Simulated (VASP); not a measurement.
# Sn: geometry relaxation (part 3 of 3)

Sn (2 atoms in the cell); Kohn-Sham DFT of a periodic cell, PBE, VASP PAW PBE potentials, recommended, no spin polarisation (VASP 6.6.1); cutoff 200 eV, 8×8×8 k-mesh, Gaussian smearing of 0.02 eV. The structure derives from an entry of the Crystallography Open Database.

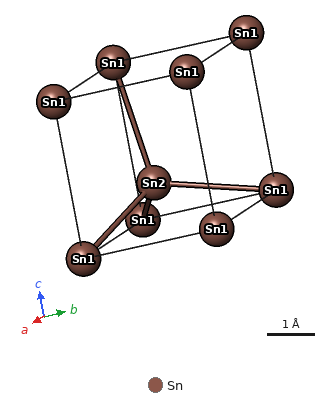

*The geometry at step 9, counting from 0 (ball-and-stick view of the cell of the calculation, seen slightly off an axis; atoms are numbered from 1 in the order of the input).*

### Parts of OUTCAR, continued
```
  FREE ENERGIE OF THE ION-ELECTRON SYSTEM (eV)
  ---------------------------------------------------
  free  energy   TOTEN  =        -7.5665751724 eV

  energy  without entropy=       -7.5665149136  energy(sigma->0) =       -7.56654504

[... ionic steps 4 to 16 ...]

--------------------------------------- Ionic step       17  -------------------------------------------

 number of electron      28.0000040 magnetization

------------------------ aborting loop because EDIFF is reached ----------------------------------------

  FORCE on cell =-STRESS in cart. coord.  units (eV):
  Direction    XX          YY          ZZ          XY          YZ          ZX
  --------------------------------------------------------------------------------------
  -------------------------------------------------------------------------------------
  Total       -0.0060218     -0.0060218     -0.0060218      0.0000000      0.0000000      0.0000000
  in kB       -0.1542933     -0.1542933     -0.1542933      0.0000000      0.0000000      0.0000000
  external PRESSURE =      -0.1542933 kB  Pullay stress =       0.0000000 kB

 VOLUME and BASIS-vectors are now :
 -----------------------------------------------------------------------------
  energy-cutoff  :      200.00
  volume of cell :       62.53
      direct lattice vectors                 reciprocal lattice vectors
    -0.000000000  3.150315239  3.150315239    -0.158714275  0.158714275  0.158714275
     3.150315239  0.000000000  3.150315239     0.158714275 -0.158714275  0.158714275
     3.150315239  3.150315239  0.000000000     0.158714275  0.158714275 -0.158714275

 POSITION                                       TOTAL-FORCE (eV/Angst)
 -----------------------------------------------------------------------------------
      0.00000      0.00000      0.00000         0.000000      0.000000      0.000000
      1.57516      1.57516      1.57516        -0.000000     -0.000000     -0.000000
 -----------------------------------------------------------------------------------
    total drift:                               -0.000000      0.000000      0.000000

  FREE ENERGIE OF THE ION-ELECTRON SYSTEM (eV)
  ---------------------------------------------------
  free  energy   TOTEN  =        -7.5668805316 eV

  energy  without entropy=       -7.5668202729  energy(sigma->0) =       -7.56685040

--------------------------------------- Ionic step       18  -------------------------------------------

 number of electron      28.0000040 magnetization

------------------------ aborting loop because EDIFF is reached ----------------------------------------

  FORCE on cell =-STRESS in cart. coord.  units (eV):
  Direction    XX          YY          ZZ          XY          YZ          ZX
  --------------------------------------------------------------------------------------
  -------------------------------------------------------------------------------------
  Total        0.0105879      0.0105879      0.0105879     -0.0000000      0.0000000      0.0000000
  in kB        0.2713355      0.2713355      0.2713355     -0.0000000      0.0000000      0.0000000
  external PRESSURE =       0.2713355 kB  Pullay stress =       0.0000000 kB

 VOLUME and BASIS-vectors are now :
 -----------------------------------------------------------------------------
  energy-cutoff  :      200.00
  volume of cell :       62.52
      direct lattice vectors                 reciprocal lattice vectors
    -0.000000000  3.150126755  3.150126755    -0.158723772  0.158723772  0.158723772
     3.150126755  0.000000000  3.150126755     0.158723772 -0.158723772  0.158723772
     3.150126755  3.150126755  0.000000000     0.158723772  0.158723772 -0.158723772

 POSITION                                       TOTAL-FORCE (eV/Angst)
 -----------------------------------------------------------------------------------
      0.00000      0.00000      0.00000        -0.000000     -0.000000     -0.000000
      1.57506      1.57506      1.57506         0.000000      0.000000      0.000000
 -----------------------------------------------------------------------------------
    total drift:                               -0.000000      0.000000      0.000000

  FREE ENERGIE OF THE ION-ELECTRON SYSTEM (eV)
  ---------------------------------------------------
  free  energy   TOTEN  =        -7.5668801516 eV

  energy  without entropy=       -7.5668198929  energy(sigma->0) =       -7.56685002

--------------------------------------- Ionic step       19  -------------------------------------------

 number of electron      28.0000040 magnetization

 Free energy of the ion-electron system (eV)
  ---------------------------------------------------
  ext. energy  EPLUGINS =         0.00000000
  ---------------------------------------------------
  free energy    TOTEN  =        -7.56688059 eV

  energy without entropy =       -7.56682033  energy(sigma->0) =       -7.56685046

 E-fermi :   6.7262     XC(G=0):  -9.2692

 val. band max:        6.7201324930   @ k =   0.0000   0.0000   0.0000
 cond. band min:       6.8080984707   @ k =   0.5000   0.0000   0.0000
 fundamental gap:      0.0879659777
 Fermi energy:         6.7262210170

 k-point     1 :       0.0000    0.0000    0.0000
  band No.  band energies     occupation
      1     -15.2462      2.00000
      2     -15.2462      2.00000
      3     -15.2462      2.00000
      4     -15.2243      2.00000
      5     -15.2243      2.00000
      6     -14.8381      2.00000
      7     -14.8381      2.00000
      8     -14.8381      2.00000
      9     -14.7946      2.00000
     10     -14.7946      2.00000
     11      -4.6045      2.00000
     12       6.6216      2.00000
     13       6.7201      1.33341
     14       6.7201      1.33341
     15       6.7201      1.33319
     16       8.7972      0.00000
     17       8.7972      0.00000
     18       8.7973      0.00000

 k-point     2 :       0.1250    0.0000    0.0000
  band No.  band energies     occupation
      1     -15.2900      2.00000
      2     -15.2900      2.00000
      3     -15.2706      2.00000
      4     -15.2011      2.00000
      5     -15.2011      2.00000
      6     -14.8548      2.00000
      7     -14.8548      2.00000
      8     -14.8416      2.00000
      9     -14.7900      2.00000
     10     -14.7900      2.00000
     11      -4.4390      2.00000
     12       4.5815      2.00000
     13       6.3931      2.00000
     14       6.3931      2.00000
     15       7.5002      0.00000
     16       9.2069      0.00000
     17       9.2069      0.00000
     18       9.6765      0.00000

 k-point     3 :       0.2500    0.0000    0.0000
  band No.  band energies     occupation
      1     -15.3099      2.00000
      2     -15.3099      2.00000
      3     -15.2707      2.00000
      4     -15.1710      2.00000
      5     -15.1710      2.00000
      6     -14.8773      2.00000
      7     -14.8773      2.00000
      8     -14.8532      2.00000
      9     -14.7746      2.00000
     10     -14.7746      2.00000
     11      -3.9586      2.00000
     12       2.4935      2.00000
     13       5.8698      2.00000
     14       5.8699      2.00000
     15       7.1932      0.00000
     16       9.7715      0.00000
     17       9.7715      0.00000
     18      11.5136      0.00000

 k-point     4 :       0.3750    0.0000    0.0000
  band No.  band energies     occupation
      1     -15.3290      2.00000
      2     -15.3290      2.00000
      3     -15.2603      2.00000
      4     -15.1462      2.00000
      5     -15.1462      2.00000
      6     -14.8896      2.00000
      7     -14.8896      2.00000
      8     -14.8656      2.00000
      9     -14.7656      2.00000
     10     -14.7656      2.00000
     11      -3.2554      2.00000
     12       0.7741      2.00000
     13       5.5002      2.00000
     14       5.5002      2.00000
     15       6.9085      0.00000
     16       9.9143      0.00000
     17       9.9143      0.00000
     18      12.3652      0.00000

 k-point     5 :       0.5000    0.0000    0.0000
  band No.  band energies     occupation
      1     -15.3345      2.00000
      2     -15.3345      2.00000
      3     -15.2697      2.00000
      4     -15.1463      2.00000
      5     -15.1463      2.00000
      6     -14.8915      2.00000
      7     -14.8914      2.00000
      8     -14.8739      2.00000
      9     -14.7672      2.00000
     10     -14.7672      2.00000
     11      -2.7895      2.00000
     12      -0.0372      2.00000
     13       5.3710      2.00000
     14       5.3710      2.00000
     15       6.8081      0.00000
     16       9.8920      0.00000
     17       9.8920      0.00000
     18      12.2022      0.00000

 [... the levels of 18 k-points are left out ...]

 k-point    24 :      -0.3750    0.2500    0.1250
  band No.  band energies     occupation
      1     -15.3673      2.00000
      2     -15.3481      2.00000
      3     -15.2034      2.00000
      4     -15.1077      2.00000
      5     -15.0814      2.00000
      6     -14.9860      2.00000
      7     -14.9442      2.00000
      8     -14.8961      2.00000
      9     -14.7423      2.00000
     10     -14.7234      2.00000
     11      -2.3410      2.00000
     12      -0.0988      2.00000
     13       3.3653      2.00000
     14       4.5741      2.00000
     15       8.7049      0.00000
     16       9.5566      0.00000
     17      11.6157      0.00000
     18      12.4990      0.00000

 [... further k-points ...]

------------------------ aborting loop because EDIFF is reached ----------------------------------------

  FORCE on cell =-STRESS in cart. coord.  units (eV):
  Direction    XX          YY          ZZ          XY          YZ          ZX
  --------------------------------------------------------------------------------------
  -------------------------------------------------------------------------------------
  Total        0.0011408      0.0011408      0.0011408      0.0000000      0.0000000      0.0000000
  in kB        0.0292315      0.0292315      0.0292315      0.0000000      0.0000000      0.0000000
  external PRESSURE =       0.0292315 kB  Pullay stress =       0.0000000 kB

 VOLUME and BASIS-vectors are now :
 -----------------------------------------------------------------------------
  energy-cutoff  :      200.00
  volume of cell :       62.53
      direct lattice vectors                 reciprocal lattice vectors
    -0.000000000  3.150246905  3.150246905    -0.158717718  0.158717718  0.158717718
     3.150246905  0.000000000  3.150246905     0.158717718 -0.158717718  0.158717718
     3.150246905  3.150246905  0.000000000     0.158717718  0.158717718 -0.158717718

 POSITION                                       TOTAL-FORCE (eV/Angst)
 -----------------------------------------------------------------------------------
      0.00000      0.00000      0.00000         0.000000      0.000000      0.000000
      1.57512      1.57512      1.57512        -0.000000     -0.000000     -0.000000
 -----------------------------------------------------------------------------------
    total drift:                               -0.000000      0.000000      0.000000

  FREE ENERGIE OF THE ION-ELECTRON SYSTEM (eV)
  ---------------------------------------------------
  free  energy   TOTEN  =        -7.5668805887 eV

  energy  without entropy=       -7.5668203300  energy(sigma->0) =       -7.56685046

 reached required accuracy - stopping structural energy minimisation
```

### CONTCAR
```
Sn
   1.00000000000000
    -0.0000000000000000    3.1502469048101838    3.1502469048101838
     3.1502469048101838    0.0000000000000000    3.1502469048101838
     3.1502469048101838    3.1502469048101838    0.0000000000000000
  Sn
     2
Direct
     0.0000000000000000    0.0000000000000000    0.0000000000000000
     0.2500000000000000    0.2500000000000000    0.2500000000000000

  0.00000000E+00  0.00000000E+00  0.00000000E+00
  0.00000000E+00  0.00000000E+00  0.00000000E+00
```

### Trajectory as extended XYZ (Å, eV, eV/Å), 19 frames, from step=0 to step=18
```
2
Lattice="0.0000 3.2333 3.2333 3.2333 0.0000 3.2333 3.2333 3.2333 0.0000" Properties=species:S:1:pos:R:3:forces:R:3 step=0 energy=-7.38351
Sn    0.0000    0.0000    0.0000    0.0000   0.0000   0.0000
Sn    1.6167    1.6167    1.6167    0.0000   0.0000   0.0000
2
Lattice="-0.0000 2.8529 2.8529 2.8529 0.0000 2.8529 2.8529 2.8529 0.0000" Properties=species:S:1:pos:R:3:forces:R:3 step=1 energy=-5.39416
Sn    5.7058    5.7058    5.7058    0.0000   0.0000   0.0000
Sn    1.4264    1.4264    1.4264    0.0000   0.0000   0.0000
2
Lattice="-0.0000 3.1537 3.1537 3.1537 0.0000 3.1537 3.1537 3.1537 0.0000" Properties=species:S:1:pos:R:3:forces:R:3 step=2 energy=-7.56658
Sn    0.0000    0.0000    0.0000    0.0000   0.0000   0.0000
Sn    1.5769    1.5769    1.5769    0.0000   0.0000   0.0000
2
Lattice="-0.0000 3.1500 3.1500 3.1500 0.0000 3.1500 3.1500 3.1500 0.0000" Properties=species:S:1:pos:R:3:forces:R:3 step=3 energy=-7.56688
Sn    6.2999    6.2999    6.2999    0.0000   0.0000   0.0000
Sn    1.5750    1.5750    1.5750    0.0000   0.0000   0.0000
2
Lattice="-0.0000 3.1516 3.1516 3.1516 0.0000 3.1516 3.1516 3.1516 0.0000" Properties=species:S:1:pos:R:3:forces:R:3 step=4 energy=-7.56683
Sn    0.0000    0.0000    0.0000    0.0000   0.0000   0.0000
Sn    1.5758    1.5758    1.5758    0.0000   0.0000   0.0000
2
Lattice="-0.0000 3.1516 3.1516 3.1516 0.0000 3.1516 3.1516 3.1516 0.0000" Properties=species:S:1:pos:R:3:forces:R:3 step=5 energy=-7.56684
Sn    0.0000    0.0000    0.0000    0.0000   0.0000   0.0000
Sn    1.5758    1.5758    1.5758    0.0000   0.0000   0.0000
2
Lattice="-0.0000 3.1514 3.1514 3.1514 0.0000 3.1514 3.1514 3.1514 0.0000" Properties=species:S:1:pos:R:3:forces:R:3 step=6 energy=-7.56685
Sn    0.0000    0.0000    0.0000    0.0000   0.0000   0.0000
Sn    1.5757    1.5757    1.5757    0.0000   0.0000   0.0000
2
Lattice="-0.0000 3.1514 3.1514 3.1514 0.0000 3.1514 3.1514 3.1514 0.0000" Properties=species:S:1:pos:R:3:forces:R:3 step=7 energy=-7.56685
Sn    0.0000    0.0000    0.0000    0.0000   0.0000   0.0000
Sn    1.5757    1.5757    1.5757    0.0000   0.0000   0.0000
2
Lattice="-0.0000 3.1514 3.1514 3.1514 0.0000 3.1514 3.1514 3.1514 0.0000" Properties=species:S:1:pos:R:3:forces:R:3 step=8 energy=-7.56685
Sn    0.0000    0.0000    0.0000    0.0000   0.0000   0.0000
Sn    1.5757    1.5757    1.5757    0.0000   0.0000   0.0000
2
Lattice="-0.0000 3.1513 3.1513 3.1513 0.0000 3.1513 3.1513 3.1513 0.0000" Properties=species:S:1:pos:R:3:forces:R:3 step=9 energy=-7.56685
Sn    0.0000    0.0000    0.0000    0.0000   0.0000   0.0000
Sn    1.5757    1.5757    1.5757    0.0000   0.0000   0.0000
2
Lattice="-0.0000 3.1513 3.1513 3.1513 0.0000 3.1513 3.1513 3.1513 0.0000" Properties=species:S:1:pos:R:3:forces:R:3 step=10 energy=-7.56685
Sn    0.0000    0.0000    0.0000    0.0000   0.0000   0.0000
Sn    1.5757    1.5757    1.5757    0.0000   0.0000   0.0000
2
Lattice="-0.0000 3.1513 3.1513 3.1513 0.0000 3.1513 3.1513 3.1513 0.0000" Properties=species:S:1:pos:R:3:forces:R:3 step=11 energy=-7.56685
Sn    0.0000    0.0000    0.0000    0.0000   0.0000   0.0000
Sn    1.5756    1.5756    1.5756    0.0000   0.0000   0.0000
2
Lattice="-0.0000 3.1512 3.1512 3.1512 0.0000 3.1512 3.1512 3.1512 0.0000" Properties=species:S:1:pos:R:3:forces:R:3 step=12 energy=-7.56686
Sn    0.0000    0.0000    0.0000    0.0000   0.0000   0.0000
Sn    1.5756    1.5756    1.5756    0.0000   0.0000   0.0000
2
Lattice="-0.0000 3.1510 3.1510 3.1510 0.0000 3.1510 3.1510 3.1510 0.0000" Properties=species:S:1:pos:R:3:forces:R:3 step=13 energy=-7.56687
Sn    0.0000    0.0000    0.0000    0.0000   0.0000   0.0000
Sn    1.5755    1.5755    1.5755    0.0000   0.0000   0.0000
2
Lattice="-0.0000 3.1506 3.1506 3.1506 0.0000 3.1506 3.1506 3.1506 0.0000" Properties=species:S:1:pos:R:3:forces:R:3 step=14 energy=-7.56688
Sn    0.0000    0.0000    0.0000    0.0000   0.0000   0.0000
Sn    1.5753    1.5753    1.5753    0.0000   0.0000   0.0000
2
Lattice="-0.0000 3.1499 3.1499 3.1499 0.0000 3.1499 3.1499 3.1499 0.0000" Properties=species:S:1:pos:R:3:forces:R:3 step=15 energy=-7.56688
Sn    0.0000    0.0000    0.0000    0.0000   0.0000   0.0000
Sn    1.5749    1.5749    1.5749    0.0000   0.0000   0.0000
2
Lattice="-0.0000 3.1503 3.1503 3.1503 0.0000 3.1503 3.1503 3.1503 0.0000" Properties=species:S:1:pos:R:3:forces:R:3 step=16 energy=-7.56688
Sn    0.0000    0.0000    0.0000    0.0000   0.0000   0.0000
Sn    1.5752    1.5752    1.5752    0.0000   0.0000   0.0000
2
Lattice="-0.0000 3.1501 3.1501 3.1501 0.0000 3.1501 3.1501 3.1501 0.0000" Properties=species:S:1:pos:R:3:forces:R:3 step=17 energy=-7.56688
Sn    0.0000    0.0000    0.0000    0.0000   0.0000   0.0000
Sn    1.5751    1.5751    1.5751    0.0000   0.0000   0.0000
2
Lattice="-0.0000 3.1502 3.1502 3.1502 0.0000 3.1502 3.1502 3.1502 0.0000" Properties=species:S:1:pos:R:3:forces:R:3 step=18 energy=-7.56688
Sn    0.0000    0.0000    0.0000    0.0000   0.0000   0.0000
Sn    1.5751    1.5751    1.5751    0.0000   0.0000   0.0000
```

The run was set up as follows.

### INCAR
```
  ALGO = Fast
  EDIFF = 1E-7
  EDIFFG = -0.002
  ENCUT = 200
  GGA = PE
  IBRION = 2
  ISIF = 3
  ISMEAR = 0
  LASPH = True
  LCHARG = False
  LREAL = False
  LWAVE = False
  NELM = 100
  NSW = 80
  PREC = Accurate
  SIGMA = 0.02
```

### KPOINTS
```
k-points
0
Gamma
  8 8 8
```

### POSCAR
```
Sn
1.0
    0.0000000000      3.2333428000      3.2333428000
    3.2333428000      0.0000000000      3.2333428000
    3.2333428000      3.2333428000      0.0000000000
Sn
2
Direct
    0.0000000000      0.0000000000      0.0000000000
    0.2500000000      0.2500000000      0.2500000000
```

Command:
```bash
mpirun -np 1 vasp_std > vasp.out
```

### Summary

- outcome: converged
- space group (tolerance 0.01 Å): Fd-3m (227)
- electrons treated: 28
- free energy: −7.5669 eV
- Fermi energy: 6.726 eV
- gap on the k-point mesh: none (metallic)
- pressure: 0.00 GPa
- final volume: 62.53 Å³
- largest force (length of the vector) at the end: under 0.001 eV/Å
- final cell: a = 4.455 Å, b = 4.455 Å, c = 4.455 Å, α = 60.00°, β = 60.00°, γ = 60.00°
- hardware: 1 thread of AMD EPYC (Zen 3), 64 GiB of memory available, shared host
- wall time: 3.8 min
- peak memory: 0.09 GiB

### Notes

The volume changed by more than 5 % on the plane waves of the start, so the result carries a basis error; a second relaxation from the end is advised.

Checking the settings:

There is a fault in the input of the VASP run above. ENCUT = 200 eV lies below the default cutoff (ENMAX) of the Sn_d potential. An incomplete basis shows most in the stress, where it acts as a false pressure (Pulay stress), and so also in a relaxed cell. The usual choice for stresses is about 1.3 times the largest ENMAX.

So the calculation was run again with this line in the INCAR, all else as before:

```
ENCUT = 320
```

|  | first run | second run |
| --- | --- | --- |
| relaxed volume per atom (Å³) | 31.26 | 36.44 |
| relaxed length of the first cell vector (Å) | 4.455 | 4.688 |

With the change the relaxed volume per atom grows by 5.18 Å³ (17 %). As far as this setting goes, the second run's values are the better ones. The other settings and the input cell are as before, and weren't tested.

Both runs used VASP 6.6.1, the later one in a build with local bug fixes that don't change this comparison. The second took 25 s on one core of an Intel Xeon 6975P-C, on a shared host.
